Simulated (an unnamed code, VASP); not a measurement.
# Cross-check of GaN between VASP and the unnamed code

One calculation is typed for both programs; each brings its own data sets and cutoff. How far apart do they land?

Calculated with the unnamed code; plane waves, with VASP 6.6.1 beside it; G0W0 gap at PBE.

### Step 1. Starting point

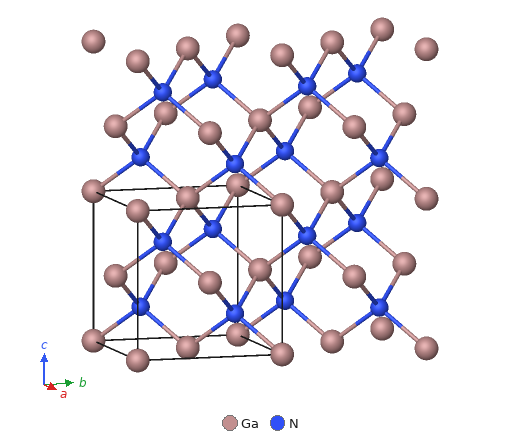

Start, viewed slightly off an axis; gallium pink, nitrogen blue. 1×2×2 cells are drawn. This picture shows the conventional cell, with its axes. Bonds to atoms that aren't drawn are left out. Some periodic images of atoms are drawn too.

### Step 2. VASP: G0W0 gap, PBE

Quasiparticle shifts depend on high empty states and on the cores, so they are the hardest test of two PAW sets.

Lines of VASP's logs that name or quote its potential files are left out.

The input, INCAR:

```
SYSTEM = GaN
PREC = Accurate
ENCUT = 450
ISMEAR = 0
SIGMA = 0.01
LREAL = .FALSE.
GGA = PE
NBANDS = 56
ALGO = EVGW0
NELMGW = 1
ENCUTGW = 100
NOMEGA = 48
PRECFOCK = Fast
NBANDSGW = 24
LWAVE = .FALSE.
LCHARG = .FALSE.
```

The input, POSCAR:

```
GaN
1.0
    0.0000000000      2.2535006075      2.2535006075
    2.2535006075      0.0000000000      2.2535006075
    2.2535006075      2.2535006075      0.0000000000
Ga N
1 1
Direct
    0.0000000000      0.0000000000      0.0000000000
    0.7500000000      0.7500000000      0.7500000000
```

The input, KPOINTS:

```
Automatic mesh
0
Gamma
4 4 4
0 0 0
```

PAW data sets: Ga_d_GW and N_GW (PBE family, release 64).

Command:

```console
$ mpirun -np 8 vasp_std
```

Numbers of over 12 decimals in the logs are rounded to 6 here.

What it wrote:

```text
[banner, memory and clock lines left out]
running    8 mpi-ranks, on    1 nodes
 distrk:  each k-point on    8 cores,    1 groups
 distr:  one band on    1 cores,    8 groups

 POSCAR found type information on POSCAR GaN
 POSCAR found :  2 types and       2 ions
|                                                                             |
|           W    W    AA    RRRRR   N    N  II  N    N   GGGG   !!!           |
|           W    W   A  A   R    R  NN   N  II  NN   N  G    G  !!!           |
|           W    W  A    A  R    R  N N  N  II  N N  N  G       !!!           |
|           W WW W  AAAAAA  RRRRR   N  N N  II  N  N N  G  GGG   !            |
|           WW  WW  A    A  R   R   N   NN  II  N   NN  G    G                |
|           W    W  A    A  R    R  N    N  II  N    N   GGGG   !!!           |
|                                                                             |
|     For optimal performance we recommend to set                             |
|       NCORE = 2 up to number-of-cores-per-socket                            |
|     NCORE specifies how many cores store one orbital (NPAR=cpu/NCORE).      |
|     This setting can greatly improve the performance of VASP for DFT.       |
|     The default, NCORE=1 might be grossly inefficient on modern             |
|     multi-core architectures or massively parallel machines. Do your [...]  |
|     Unfortunately you need to use the default for GW and RPA                |
|     calculations (for HF NCORE is supported but not extensively tested      |
|     yet).                                                                   |
|                                                                             |

|                                                                             |
|           W    W    AA    RRRRR   N    N  II  N    N   GGGG   !!!           |
|           W    W   A  A   R    R  NN   N  II  NN   N  G    G  !!!           |
|           W    W  A    A  R    R  N N  N  II  N N  N  G       !!!           |
|           W WW W  AAAAAA  RRRRR   N  N N  II  N  N N  G  GGG   !            |
|           WW  WW  A    A  R   R   N   NN  II  N   NN  G    G                |
|           W    W  A    A  R    R  N    N  II  N    N   GGGG   !!!           |
|                                                                             |
|     The default for ENCUTGWSOFT is different in this version of VASP.       |
|     please manually set ENCUTGWSOFT =100 in the INCAR file.                 |
|                                                                             |

 LDA part: xc-table for (Slater+PW92), standard interpolation
 found WAVECAR, reading the header
 POSCAR, INCAR and KPOINTS ok, starting setup
 FFT: planning ... GRIDC
 FFT: planning ... GRID_SOFT
 FFT: planning ... GRID
 reading WAVECAR
 the WAVECAR file was read successfully
 initial charge from wavefunction

 The Fermi energy was updated, please check that it is located mid-gap
 values below the HOMO (VB) or above the LUMO (CB) will cause erroneous energies
 E-fermi :   5.9930

 calculate exact exchange contribution
 the WAVEDER file was read successfully
energies w=
    0.000    0.000    0.748    0.000    1.493    0.000    2.232    0.000
    2.962    0.000    3.682    0.000    4.390    0.000    5.086    0.000
    5.769    0.000    6.439    0.000    7.097    0.000    7.744    0.000
    8.382    0.000    9.013    0.000    9.638    0.000   10.259    0.000
   10.879    0.000   11.501    0.000   12.127    0.000   12.759    0.000
   13.402    0.000   14.058    0.000   14.732    0.000   15.427    0.000
   16.149    0.000   16.903    0.000   17.696    0.000   18.535    0.000
   19.428    0.000   20.388    0.000   21.425    0.000   22.556    0.000
   23.801    0.000   25.183    0.000   26.735    0.000   28.496    0.000
   30.520    0.000   32.879    0.000   35.671    0.000   39.037    0.000
   43.183    0.000   48.418    0.000   55.243    0.000   64.506    0.000
   77.782    0.000   98.348    0.000  134.358    0.000  213.262    0.000
 responsefunction array rank=      64
 LDA part: xc-table for (Slater+PW92), standard interpolation

 allocating   6 responsefunctions rank=    64
 shmem allocating  48 responsefunctions rank=    64
 response function shared by NCSHMEM nodes    1
 Doing            6  frequencies on each core in blocks of           48
NQ=   1    0.0000    0.0000    0.0000,
|.........|.........|.........|.........|.........|.........|.........|.........
 performed         75000 updates of chi_q(r,r)
 total number of BLAS operations          2.11 Gflops
NQ=   2    0.2500    0.0000    0.0000,
|.........|.........|.........|.........|.........|.........|.........|.........
 performed        225000 updates of chi_q(r,r)
 total number of BLAS operations          5.76 Gflops
NQ=   3    0.5000    0.0000    0.0000,
|.........|.........|.........|.........|.........|.........|.........|.........
 performed        354000 updates of chi_q(r,r)
 total number of BLAS operations          8.56 Gflops
NQ=   4    0.2500    0.2500    0.0000,
|.........|.........|.........|.........|.........|.........|.........|.........
 performed        504000 updates of chi_q(r,r)
 total number of BLAS operations         11.82 Gflops
NQ=   5    0.5000    0.2500    0.0000,
|.........|.........|.........|.........|.........|.........|.........|.........
 performed        714000 updates of chi_q(r,r)
 total number of BLAS operations         16.02 Gflops
NQ=   6   -0.2500    0.2500    0.0000,
|.........|.........|.........|.........|.........|.........|.........|.........
 performed        902000 updates of chi_q(r,r)
 total number of BLAS operations         20.92 Gflops
NQ=   7    0.5000    0.5000    0.0000,
|.........|.........|.........|.........|.........|.........|.........|.........
 performed       1015000 updates of chi_q(r,r)
 total number of BLAS operations         23.01 Gflops
NQ=   8   -0.2500    0.5000    0.2500,
|.........|.........|.........|.........|.........|.........|.........|.........
 performed       1160000 updates of chi_q(r,r)
 total number of BLAS operations         26.66 Gflops
 resolving degeneracies of screened two electron integrals

 calculate QP shifts <psi_nk| G(iteration)W_0 |psi_nk>: iteration 1
 entering main loop
```

OUTCAR, selected parts (step 2):

```text
ion  position               nearest neighbor table
   1  0.000  0.000  0.000-   2 1.95   2 1.95   2 1.95   2 1.95
   2  0.750  0.750  0.750-   1 1.95   1 1.95   1 1.95   1 1.95

  LATTYP: Found a face centered cubic cell.
 ALAT       =     4.5070012150

 Subroutine GETGRP returns: Found 24 space group operations
 (whereof 24 operations were pure point group operations)

The static configuration has the point symmetry T_d .

 Found      8 irreducible k-points:

   k-points           NKPTS =      8   k-points in BZ     NKDIM =     64   number of bands    NBANDS=     56

   dimension x,y,z NGX =    24 NGY =   24 NGZ =   24
   dimension x,y,z NGXF=    48 NGYF=   48 NGZF=   48

   ENCUT  =  450.0 eV  33.07 Ry    5.75 a.u.   5.51  5.51  5.51*2*pi/ulx,y,z

   NELECT =      18.0000    total number of electrons

  energy-cutoff  :      450.00
  volume of cell :       22.89
      direct lattice vectors                 reciprocal lattice vectors
     0.000000000  2.253500607  2.253500607    -0.221877020  0.221877020  0.221877020
     2.253500607  0.000000000  2.253500607     0.221877020 -0.221877020  0.221877020
     2.253500607  2.253500607  0.000000000     0.221877020  0.221877020 -0.221877020

 k-points in reciprocal lattice and weights: Automatic mesh
   0.00000000  0.00000000  0.00000000       0.016
   0.25000000  0.00000000  0.00000000       0.125
   0.50000000  0.00000000  0.00000000       0.062
   0.25000000  0.25000000  0.00000000       0.094
   0.50000000  0.25000000  0.00000000       0.375
  -0.25000000  0.25000000  0.00000000       0.188
   0.50000000  0.50000000  0.00000000       0.047
  -0.25000000  0.50000000  0.25000000       0.094

 E-fermi :   5.9930

 QP shifts <psi_nk| G(iteration)W_0 |psi_nk>: iteration 1
 for sc-GW calculations column KS-energies equals QP-energies in previous step
 and V_xc(KS)=  KS-energies - (<T + V_ion + V_H > + <T+V_H+V_ion>^1  + <V_x>^1)
 k-point   1 :       0.0000    0.0000    0.0000
  band No.  KS-energies  QP-energies   sigma(KS)   V_xc(KS)     V^pw_x(r,r')   Z            occupation Imag(sigma)
    ...
      6      -8.0792     -11.3906     -26.3625     -21.8068     -35.1914       0.7269       2.0000       0.2031
      7       5.1406       4.8418     -18.1245     -17.7294     -21.5295       0.7562       2.0000       0.1077
      8       5.1406       4.8418     -18.1245     -17.7294     -21.5295       0.7562       2.0000       0.1077
      9       5.1406       4.8418     -18.1245     -17.7294     -21.5295       0.7562       2.0000       0.1077
     10       6.8453       7.5580     -12.4506     -13.3575      -8.7499       0.7859       0.0000      -0.0917
     11      15.3934      16.1843     -10.4135     -11.4239      -5.3195       0.7828       0.0000      -0.1542
     12      15.3934      16.1843     -10.4135     -11.4239      -5.3195       0.7828       0.0000      -0.1542
     13      15.3934      16.1843     -10.4135     -11.4239      -5.3195       0.7828       0.0000      -0.1542
    ...

 k-point   2 :       0.2500    0.0000    0.0000
  band No.  KS-energies  QP-energies   sigma(KS)   V_xc(KS)     V^pw_x(r,r')   Z            occupation Imag(sigma)
    ...
      6      -8.0177     -10.8868     -24.4038     -20.4368     -33.0106       0.7232       2.0000       0.3598
      7       1.2679       0.5950     -16.0617     -15.1516     -19.9361       0.7394       2.0000       0.1578
      8       4.6193       4.2647     -17.6908     -17.2217     -21.1445       0.7559       2.0000       0.1096
      9       4.6193       4.2647     -17.6908     -17.2217     -21.1445       0.7559       2.0000       0.1096
     10       9.1848      10.0349     -12.5953     -13.6880      -8.5462       0.7779       0.0000      -0.1054
     11      13.8967      14.8064     -11.6392     -12.8257      -6.6529       0.7667       0.0000      -0.1564
     12      15.8510      16.6377     -10.6483     -11.6619      -5.4303       0.7762       0.0000      -0.1771
     13      15.8510      16.6377     -10.6483     -11.6619      -5.4303       0.7762       0.0000      -0.1771
    ...

 k-point   3 :       0.5000    0.0000    0.0000
  band No.  KS-energies  QP-energies   sigma(KS)   V_xc(KS)     V^pw_x(r,r')   Z            occupation Imag(sigma)
    ...
      6      -6.8008      -9.1227     -23.1291     -19.9090     -31.4122       0.7211       2.0000       0.4487
      7      -1.9214      -2.6835     -14.0372     -12.9728     -18.6141       0.7160       2.0000       0.3191
      8       4.1709       3.7762     -17.3740     -16.8498     -20.8972       0.7531       2.0000       0.1157
      9       4.1709       3.7762     -17.3740     -16.8498     -20.8972       0.7531       2.0000       0.1157
     10       9.7499      10.5604     -11.5326     -12.5594      -7.2095       0.7893       0.0000      -0.1102
     11      13.8566      14.8043     -12.8186     -14.0994      -7.5298       0.7399       0.0000      -0.1865
     12      15.4497      16.1211     -10.5109     -11.3706      -5.4401       0.7809       0.0000      -0.1689
     13      15.4497      16.1211     -10.5109     -11.3706      -5.4401       0.7809       0.0000      -0.1689
    ...

 k-point   4 :       0.2500    0.2500    0.0000
  band No.  KS-energies  QP-energies   sigma(KS)   V_xc(KS)     V^pw_x(r,r')   Z            occupation Imag(sigma)
    ...
      6      -7.8785     -10.6993     -24.2413     -20.3452     -32.7843       0.7240       2.0000       0.3595
      7       1.6976       1.0781     -16.6397     -15.8070     -20.4692       0.7439       2.0000       0.1458
      8       3.6483       3.1740     -16.9088     -16.2782     -20.4573       0.7521       2.0000       0.1186
      9       3.6483       3.1740     -16.9088     -16.2782     -20.4573       0.7521       2.0000       0.1186
     10       9.6969      10.4211     -12.3493     -13.2794      -8.2896       0.7786       0.0000      -0.1099
     11      12.4985      13.4320     -11.0977     -12.2850      -6.3876       0.7862       0.0000      -0.1248
     12      16.7167      17.0678      -9.9461     -10.3974      -4.8103       0.7780       0.0000      -0.2058
     13      17.0930      18.0291     -11.5213     -12.7580      -5.8734       0.7570       0.0000      -0.2464
    ...

[... 4 further parts left out ...]
```

### Going back to the frequency grid

The frequency grid of VASP's run of step 2 drew no warning, which doesn't mean that it is fine enough. NOMEGA = 48 has to cover frequencies up to 213 eV, and near 10 eV its points are 0.62 eV apart. Unless CSHIFT is set, fewer frequencies also mean a wider broadening of the response, and a wide broadening shifts the quasiparticle levels.

The cure is more frequencies, with the end of the grid's dense part (OMEGAMAX) set by hand. CSHIFT is fixed as well, or the broadening would change with every grid. After a fresh ground state and empty bands, the GW step runs with these changes:

```diff
-NOMEGA = 48
+NOMEGA = 384
+MAXMEM = 1400
+OMEGAMAX = 30
+CSHIFT = 0.2
```

MAXMEM only caps each rank's memory. Started by `mpirun -np 4 vasp_std`, it gives these band edges in OUTCAR:

```text
 k-point   1 :       0.0000    0.0000    0.0000
  band No.  KS-energies  QP-energies   sigma(KS)   V_xc(KS)     V^pw_x(r,r')   Z            occupation Imag(sigma)
    ...
      9       5.1406       4.8612     -18.1025     -17.7293     -21.5295       0.7487       2.0000       0.0424
     10       6.8453       7.5356     -12.4663     -13.3575      -8.7499       0.7745       0.0000      -0.0426
```

One finer run alone wouldn't show convergence, so it is part of a series:

| run | NOMEGA | OMEGAMAX (eV) | CSHIFT (eV) | spacing near 10 eV (eV) | gap (eV) |
| --- | --- | --- | --- | --- | --- |
| first run | 48 | default | default | 0.62 | 2.716 |
| the same again | 48 | default | default | 0.62 | 2.716 |
| test | 192 | 30 | 0.4 | 0.30 | 2.701 |
| test | 192 | 30 | 0.2 | 0.30 | 2.671 |
| rerun | 384 | 30 | 0.2 | 0.15 | 2.674 |

Doubling the grid from 192 to 384 points moves the gap by 4 meV. Halving the broadening from 0.4 to 0.2 eV moves it by 31 meV. The rerun is thus converged in the frequency integration to about 0.03 eV. Differences are taken before rounding. The first run was on 8 MPI ranks of Intel Xeon Platinum 8488C (Sapphire Rapids), shared host. The new runs used another build of VASP 6.6.1, on 4 MPI ranks of AMD EPYC (Zen 3) in a virtual machine, shared host.

The quasiparticle gap on this mesh is 2.67 eV, not 2.72 eV: the first grid put it 0.04 eV (2 %) too high. Anything else that rests on VASP's first quasiparticle levels still carries the first grid's error. Convergence in the bands, the response cutoff and the k mesh is a separate matter, which this test doesn't settle.

(Part 1 of 2 ends here.)

[Lines on the potential files, build, host, timing and source positions are cut from VASP's logs without a mark.]

[Logs are printed without paths, hosts, clocks, repeated set-up lines and the standing remarks that a program may print on its own settings, such as how far it seeks lower states.]

[Hosts, paths, dates, database ids (printed as entryN), source tags and the programs' standing remarks are cut or masked in the printed files.]
